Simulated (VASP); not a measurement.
## Geometry relaxation, with input and output: GeSi2 (part 3 of 3)

Continued. System: GeSi2 (P6₃/mmc, 6 atoms in the cell). Method: Kohn-Sham DFT of a periodic cell, PBE, VASP PAW PBE potentials, recommended, no spin polarisation (VASP 6.6.1); cutoff 520 eV, 5×5×3 k-mesh, Gaussian smearing of 0.15 eV. The structure was made by swapping elements on the sites of another compound; it need not be a known phase.

Geometry of the input (Å; fractional positions):
```
4.3235  0.0000  0.0000
-2.1617  3.7442  0.0000
0.0000  0.0000  5.2727
Si 0.0000  0.0000  0.5000
Si 0.0000  0.0000  0.0000
Si 0.6667  0.3333  0.2500
Si 0.3333  0.6667  0.7500
Ge 0.6667  0.3333  0.7500
Ge 0.3333  0.6667  0.2500
```

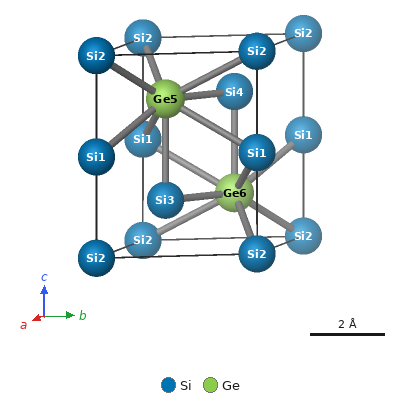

Figure 1. The geometry at step 3, counting from 0 (ball-and-stick view of the cell of the calculation, seen slightly off an axis; atoms are numbered from 1 in the order of the input).

Parts of OUTCAR, continued
```
 -----------------------------------------------------------------------------
  energy-cutoff  :      520.00
  volume of cell :       98.42
      direct lattice vectors                 reciprocal lattice vectors
     4.516377646 -0.000000000  0.000000000     0.221416382  0.127834808 -0.000000000
    -2.258188828  3.911297778 -0.000000000     0.000000000  0.255669616  0.000000000
     0.000000000 -0.000000000  5.571698553     0.000000000  0.000000000  0.179478482

 POSITION                                       TOTAL-FORCE (eV/Angst)
 -----------------------------------------------------------------------------------
     -2.25819      3.91130      2.78585        -0.000000     -0.000000      0.000000
     -2.25819      3.91130     -0.00000        -0.000000     -0.000000      0.000000
      2.25819      1.30377      1.39292         0.000000      0.000000      0.000000
     -0.00000      2.60753      4.17877        -0.000000      0.000000     -0.000000
      2.25819      1.30377      4.17877        -0.000000     -0.000000      0.000000
     -0.00000      2.60753      1.39292         0.000000     -0.000000      0.000000
 -----------------------------------------------------------------------------------
    total drift:                               -0.000002      0.000001     -0.000000

  FREE ENERGIE OF THE ION-ELECTRON SYSTEM (eV)
  ---------------------------------------------------
  free  energy   TOTEN  =       -27.3152669100 eV

  energy  without entropy=      -27.2850388305  energy(sigma->0) =      -27.30015287

--------------------------------------- Ionic step        5  -------------------------------------------

 number of electron      44.0000086 magnetization

------------------------ aborting loop because EDIFF is reached ----------------------------------------

  FORCE on cell =-STRESS in cart. coord.  units (eV):
  Direction    XX          YY          ZZ          XY          YZ          ZX
  --------------------------------------------------------------------------------------
  -------------------------------------------------------------------------------------
  Total        0.6101249      0.6101249      0.3023437     -0.0000000      0.0000000      0.0000000
  in kB        9.9953883      9.9953884      4.9531548     -0.0000000      0.0000000      0.0000000
  external PRESSURE =       8.3146438 kB  Pullay stress =       0.0000000 kB

 VOLUME and BASIS-vectors are now :
 -----------------------------------------------------------------------------
  energy-cutoff  :      520.00
  volume of cell :       97.80
      direct lattice vectors                 reciprocal lattice vectors
     4.521430415 -0.000000000 -0.000000000     0.221168946  0.127691951 -0.000000000
    -2.260715213  3.915673605 -0.000000000     0.000000000  0.255383901 -0.000000000
     0.000000000  0.000000000  5.523919019     0.000000000  0.000000000  0.181030894

 POSITION                                       TOTAL-FORCE (eV/Angst)
 -----------------------------------------------------------------------------------
      4.52143     -0.00000      2.76196        -0.000000     -0.000000      0.000000
      4.52143     -0.00000      5.52392        -0.000000      0.000000      0.000000
      2.26072      1.30522      1.38098        -0.000000      0.000000      0.000000
     -0.00000      2.61045      4.14294         0.000000      0.000000     -0.000000
      2.26072      1.30522      4.14294         0.000000     -0.000000     -0.000000
     -0.00000      2.61045      1.38098        -0.000000      0.000000      0.000000
 -----------------------------------------------------------------------------------
    total drift:                               -0.000002      0.000001     -0.000000

  FREE ENERGIE OF THE ION-ELECTRON SYSTEM (eV)
  ---------------------------------------------------
  free  energy   TOTEN  =       -27.3195992537 eV

  energy  without entropy=      -27.2910721171  energy(sigma->0) =      -27.30533569

--------------------------------------- Ionic step        6  -------------------------------------------

 number of electron      44.0000087 magnetization

 Free energy of the ion-electron system (eV)
  ---------------------------------------------------
  ext. energy  EPLUGINS =         0.00000000
  ---------------------------------------------------
  free energy    TOTEN  =       -27.31950954 eV

  energy without entropy =      -27.29111972  energy(sigma->0) =      -27.30531463

 E-fermi :   8.6592     XC(G=0): -11.1558

 val. band max:        8.4623156363   @ k =   0.2000  -0.0000   0.0000
 cond. band min:       8.6656427729   @ k =   0.4000   0.2000   0.0000
 fundamental gap:      0.2033271366
 Fermi energy:         8.6591994801

 k-point     1 :       0.0000    0.0000    0.0000
  band No.  band energies     occupation
      1     -16.1453      2.00000
      2     -16.1453      2.00000
      3     -16.1446      2.00000
      4     -16.1446      2.00000
      5     -16.1345      2.00000
      6     -16.1258      2.00000
      7     -16.1240      2.00000
      8     -16.1240      2.00000
      9     -16.1142      2.00000
     10     -16.1142      2.00000
     11      -5.2056      2.00000
     12      -1.1636      2.00000
     13       0.3785      2.00000
     14       3.3759      2.00000
     15       3.3921      2.00000
     16       4.7163      2.00000
     17       4.7163      2.00000
     18       4.9705      2.00000
     19       4.9705      2.00000
     20       7.6937      2.00000
     21       7.6937      2.00000
     22       7.7866      2.00000
     23       7.7887      2.00000
     24       8.2407      1.99992
     25       8.3752      1.99259
     26       9.3186      0.00000

 k-point     2 :       0.2000   -0.0000    0.0000
  band No.  band energies     occupation
      1     -16.1466      2.00000
      2     -16.1449      2.00000
      3     -16.1445      2.00000
      4     -16.1433      2.00000
      5     -16.1326      2.00000
      6     -16.1256      2.00000
      7     -16.1248      2.00000
      8     -16.1239      2.00000
      9     -16.1151      2.00000
     10     -16.1136      2.00000
     11      -4.8233      2.00000
     12      -0.8245      2.00000
     13       0.7548      2.00000
     14       0.9080      2.00000
     15       2.3110      2.00000
     16       3.3324      2.00000
     17       4.8708      2.00000
     18       6.1304      2.00000
     19       6.1933      2.00000
     20       6.7488      2.00000
     21       6.8962      2.00000
     22       7.0878      2.00000
     23       7.4475      2.00000
     24       8.4623      1.93658
     25       8.7734      0.28180
     26      10.1370      0.00000

 k-point     3 :       0.4000    0.0000    0.0000
  band No.  band energies     occupation
      1     -16.1484      2.00000
      2     -16.1443      2.00000
      3     -16.1439      2.00000
      4     -16.1415      2.00000
      5     -16.1292      2.00000
      6     -16.1261      2.00000
      7     -16.1260      2.00000
      8     -16.1238      2.00000
      9     -16.1163      2.00000
     10     -16.1128      2.00000
     11      -3.6822      2.00000
     12      -1.7848      2.00000
     13       0.2846      2.00000
     14       1.6094      2.00000
     15       1.8540      2.00000
     16       2.4086      2.00000
     17       2.5739      2.00000
     18       3.7874      2.00000
     19       5.9790      2.00000
     20       6.2338      2.00000
     21       6.7681      2.00000
     22       8.2241      1.99996
     23       9.0122      0.00087
     24       9.9676      0.00000
     25      12.3642      0.00000
     26      12.6859      0.00000

 k-point     4 :       0.2000    0.2000    0.0000
  band No.  band energies     occupation
      1     -16.1467      2.00000
      2     -16.1462      2.00000
      3     -16.1434      2.00000
      4     -16.1422      2.00000
      5     -16.1300      2.00000
      6     -16.1264      2.00000
      7     -16.1258      2.00000
      8     -16.1229      2.00000
      9     -16.1166      2.00000
     10     -16.1127      2.00000
     11      -4.0609      2.00000
     12      -0.5896      2.00000
     13      -0.1478      2.00000
     14       0.2222      2.00000
     15       1.4962      2.00000
     16       3.4708      2.00000
     17       4.2309      2.00000
     18       4.9583      2.00000
     19       5.4080      2.00000
     20       5.4871      2.00000
     21       5.5668      2.00000
     22       8.7899      0.21781
     23      10.0401      0.00000
     24      10.0671      0.00000
     25      10.8409      0.00000
     26      10.9539      0.00000

 k-point     5 :       0.4000    0.2000    0.0000
  band No.  band energies     occupation
      1     -16.1473      2.00000
      2     -16.1446      2.00000
      3     -16.1446      2.00000
      4     -16.1413      2.00000
      5     -16.1278      2.00000
      6     -16.1274      2.00000
      7     -16.1266      2.00000
      8     -16.1217      2.00000
      9     -16.1180      2.00000
     10     -16.1122      2.00000
     11      -2.6526      2.00000
     12      -2.4305      2.00000
     13      -0.6569      2.00000
     14       1.2536      2.00000
     15       1.7943      2.00000
     16       2.6840      2.00000
     17       3.3132      2.00000
     18       3.6161      2.00000
     19       4.9182      2.00000
     20       5.1251      2.00000
     21       8.6656      0.95156
     22       8.6992      0.70607
     23       9.0086      0.00099
     24      10.2615      0.00000
     25      12.2929      0.00000
     26      12.8752      0.00000

 [... the levels of 4 k-points are left out ...]

 k-point    10 :       0.4000    0.2000    0.3333
  band No.  band energies     occupation
      1     -16.1459      2.00000
      2     -16.1444      2.00000
      3     -16.1438      2.00000
      4     -16.1424      2.00000
      5     -16.1286      2.00000
      6     -16.1282      2.00000
      7     -16.1235      2.00000
      8     -16.1199      2.00000
      9     -16.1183      2.00000
     10     -16.1160      2.00000
     11      -2.1502      2.00000
     12      -1.9228      2.00000
     13      -0.6649      2.00000
     14      -0.3026      2.00000
     15       0.0272      2.00000
     16       1.4533      2.00000
     17       5.5796      2.00000
     18       5.8883      2.00000
     19       6.1183      2.00000
     20       7.1422      2.00000
     21       7.9007      2.00000
     22       8.9973      0.00143
     23       9.2958      0.00000
     24      10.4530      0.00000
     25      10.5290      0.00000
     26      10.6677      0.00000

------------------------ aborting loop because EDIFF is reached ----------------------------------------

  FORCE on cell =-STRESS in cart. coord.  units (eV):
  Direction    XX          YY          ZZ          XY          YZ          ZX
  --------------------------------------------------------------------------------------
  -------------------------------------------------------------------------------------
  Total        0.3846294      0.3846294     -0.0392788     -0.0000000      0.0000000      0.0000000
  in kB        6.2967374      6.2967374     -0.6430302     -0.0000000      0.0000000      0.0000000
  external PRESSURE =       3.9834815 kB  Pullay stress =       0.0000000 kB

 VOLUME and BASIS-vectors are now :
 -----------------------------------------------------------------------------
  energy-cutoff  :      520.00
  volume of cell :       97.87
      direct lattice vectors                 reciprocal lattice vectors
     4.520871764 -0.000000000 -0.000000000     0.221196276  0.127707730 -0.000000000
    -2.260435887  3.915189799 -0.000000000     0.000000000  0.255415459 -0.000000000
     0.000000000  0.000000000  5.529201684     0.000000000  0.000000000  0.180857935

 POSITION                                       TOTAL-FORCE (eV/Angst)
 -----------------------------------------------------------------------------------
      0.00000      0.00000      2.76460         0.000000     -0.000000      0.000000
     -0.00000      0.00000     -0.00000         0.000000     -0.000000      0.000000
      2.26044      1.30506      1.38230        -0.000000      0.000000     -0.000000
     -0.00000      2.61013      4.14690         0.000000     -0.000000      0.000000
      2.26044      1.30506      4.14690         0.000000     -0.000000     -0.000000
     -0.00000      2.61013      1.38230        -0.000000      0.000000      0.000000
 -----------------------------------------------------------------------------------
    total drift:                               -0.000002      0.000001     -0.000000

  FREE ENERGIE OF THE ION-ELECTRON SYSTEM (eV)
  ---------------------------------------------------
  free  energy   TOTEN  =       -27.3195095366 eV

  energy  without entropy=      -27.2911197222  energy(sigma->0) =      -27.30531463

 reached required accuracy - stopping structural energy minimisation
```

CONTCAR
```
Si2Ge
   1.00000000000000
     4.5208717639480369   -0.0000000002644032   -0.0000000000000000
    -2.2604358874313122    3.9151897987415087   -0.0000000000000000
     0.0000000000000000    0.0000000000000000    5.5292016835604700
  Si              Ge
     4     2
Direct
     0.0000000000000000    0.0000000000000000    0.5000000000000000
     0.0000000000000000    0.0000000000000000    0.0000000000000000
     0.6666666699999979    0.3333333300000021    0.2500000000000000
     0.3333333300000021    0.6666666699999979    0.7500000000000000
     0.6666666699999979    0.3333333300000021    0.7500000000000000
     0.3333333300000021    0.6666666699999979    0.2500000000000000

  0.00000000E+00  0.00000000E+00  0.00000000E+00
  0.00000000E+00  0.00000000E+00  0.00000000E+00
  0.00000000E+00  0.00000000E+00  0.00000000E+00
  0.00000000E+00  0.00000000E+00  0.00000000E+00
  0.00000000E+00  0.00000000E+00  0.00000000E+00
  0.00000000E+00  0.00000000E+00  0.00000000E+00
```

Trajectory as extended XYZ (Å, eV, eV/Å), 6 frames, from step=0 to step=5
```
6
Lattice="4.3235 0.0000 0.0000 -2.1617 3.7442 0.0000 0.0000 0.0000 5.2727" Properties=species:S:1:pos:R:3:forces:R:3 step=0 energy=-26.76673
Si    0.0000    0.0000    2.6364    0.0000   0.0000   0.0000
Si    0.0000    0.0000    0.0000    0.0000   0.0000   0.0000
Si    2.1617    1.2481    1.3182    0.0000   0.0000   0.0000
Si    0.0000    2.4961    3.9545    0.0000   0.0000   0.0000
Ge    2.1617    1.2481    3.9545    0.0000   0.0000   0.0000
Ge    0.0000    2.4961    1.3182    0.0000   0.0000   0.0000
6
Lattice="4.5681 -0.0000 0.0000 -2.2841 3.9561 -0.0000 0.0000 -0.0000 5.6519" Properties=species:S:1:pos:R:3:forces:R:3 step=1 energy=-27.27360
Si   -2.2841    3.9561    2.8260    0.0000   0.0000   0.0000
Si   -2.2841    3.9561    0.0000    0.0000   0.0000   0.0000
Si    2.2841    1.3187    1.4130    0.0000   0.0000   0.0000
Si    0.0000    2.6374    4.2389    0.0000   0.0000   0.0000
Ge    2.2841    1.3187    4.2389    0.0000   0.0000   0.0000
Ge    0.0000    2.6374    1.4130    0.0000   0.0000   0.0000
6
Lattice="4.5114 -0.0000 0.0000 -2.2557 3.9070 -0.0000 0.0000 -0.0000 5.5640" Properties=species:S:1:pos:R:3:forces:R:3 step=2 energy=-27.31558
Si    0.0000    0.0000    2.7820    0.0000   0.0000   0.0000
Si    0.0000    0.0000    0.0000    0.0000   0.0000   0.0000
Si    2.2557    1.3023    1.3910    0.0000   0.0000   0.0000
Si    0.0000    2.6047    4.1730    0.0000   0.0000   0.0000
Ge    2.2557    1.3023    4.1730    0.0000   0.0000   0.0000
Ge    0.0000    2.6047    1.3910    0.0000   0.0000   0.0000
6
Lattice="4.5164 -0.0000 0.0000 -2.2582 3.9113 -0.0000 0.0000 -0.0000 5.5717" Properties=species:S:1:pos:R:3:forces:R:3 step=3 energy=-27.31527
Si   -2.2582    3.9113    2.7858    0.0000   0.0000   0.0000
Si   -2.2582    3.9113    0.0000    0.0000   0.0000   0.0000
Si    2.2582    1.3038    1.3929    0.0000   0.0000   0.0000
Si    0.0000    2.6075    4.1788    0.0000   0.0000   0.0000
Ge    2.2582    1.3038    4.1788    0.0000   0.0000   0.0000
Ge    0.0000    2.6075    1.3929    0.0000   0.0000   0.0000
6
Lattice="4.5214 -0.0000 -0.0000 -2.2607 3.9157 -0.0000 0.0000 0.0000 5.5239" Properties=species:S:1:pos:R:3:forces:R:3 step=4 energy=-27.31960
Si    4.5214    0.0000    2.7620    0.0000   0.0000   0.0000
Si    4.5214    0.0000    5.5239    0.0000   0.0000   0.0000
Si    2.2607    1.3052    1.3810    0.0000   0.0000   0.0000
Si    0.0000    2.6104    4.1429    0.0000   0.0000   0.0000
Ge    2.2607    1.3052    4.1429    0.0000   0.0000   0.0000
Ge    0.0000    2.6104    1.3810    0.0000   0.0000   0.0000
6
Lattice="4.5209 -0.0000 -0.0000 -2.2604 3.9152 -0.0000 0.0000 0.0000 5.5292" Properties=species:S:1:pos:R:3:forces:R:3 step=5 energy=-27.31951
Si    0.0000    0.0000    2.7646    0.0000   0.0000   0.0000
Si    0.0000    0.0000    0.0000    0.0000   0.0000   0.0000
Si    2.2604    1.3051    1.3823    0.0000   0.0000   0.0000
Si    0.0000    2.6101    4.1469    0.0000   0.0000   0.0000
Ge    2.2604    1.3051    4.1469    0.0000   0.0000   0.0000
Ge    0.0000    2.6101    1.3823    0.0000   0.0000   0.0000
```

Key numbers

```csv
quantity,value
outcome,converged
space group (tolerance 0.01 Å),P6₃/mmc (194)
electrons treated,44
free energy,−27.3195 eV
gap on the k-point mesh,none (metallic)
pressure,0.40 GPa
final volume,97.87 Å³
largest force (length of the vector) at the end,under 0.001 eV/Å
final cell,"a = 4.521 Å, b = 4.521 Å, c = 5.529 Å, α = 90.00°, β = 90.00°, γ = 120.00°"
hardware,"1 thread of Intel Xeon (Sapphire Rapids), 256 GiB of memory available, shared host"
wall time,36 s
peak memory,0.15 GiB
```

The volume changed by more than 5 % on the plane waves of the start, so the result carries a basis error; a second relaxation from the end is advised.

Follow-up:

The output of the VASP run above holds a warning:

```
Your highest band is occupied at some k-points! Unless you are
performing a calculation for an insulator or semiconductor, without
unoccupied bands, you have included TOO FEW BANDS!! Please increase
the parameter NBANDS in file INCAR to ensure that the highest band
is unoccupied at all k-points. It is always recommended to include
a few unoccupied bands to accelerate the convergence of
molecular-dynamics runs (even for insulators or semiconductors),
since the presence of unoccupied bands improves wavefunction
prediction and helps to suppress 'band-crossings'.
```

With 26 bands the highest one wasn't always empty. A run without an empty band can't tell whether further states should be occupied, and if they should, its results are off.

So the calculation was run again with this line in the INCAR, and nothing else changed:

```
NBANDS = 37
```

The warning no longer appears.

|  | first run | second run |
| --- | --- | --- |
| energy per atom, σ → 0 (eV) | -4.5509 | -4.5509 |
| relaxed volume per atom (Å³) | 16.31 | 16.31 |
| relaxed length of the first cell vector (Å) | 4.521 | 4.523 |
| relaxed length of the third cell vector (Å) | 5.529 | 5.525 |

Here the values hardly move, which could only be known by checking.

Both runs used VASP 6.6.1, the later one in a build with local bug fixes. The second took 38 s on one core of an Intel Xeon 6975P-C, on a shared host.

Launch command:

```sh
cat potpaw_PBE.64/Si/POTCAR potpaw_PBE.64/Ge_d/POTCAR > POTCAR
mpirun -np 1 vasp_std > vasp.out
```
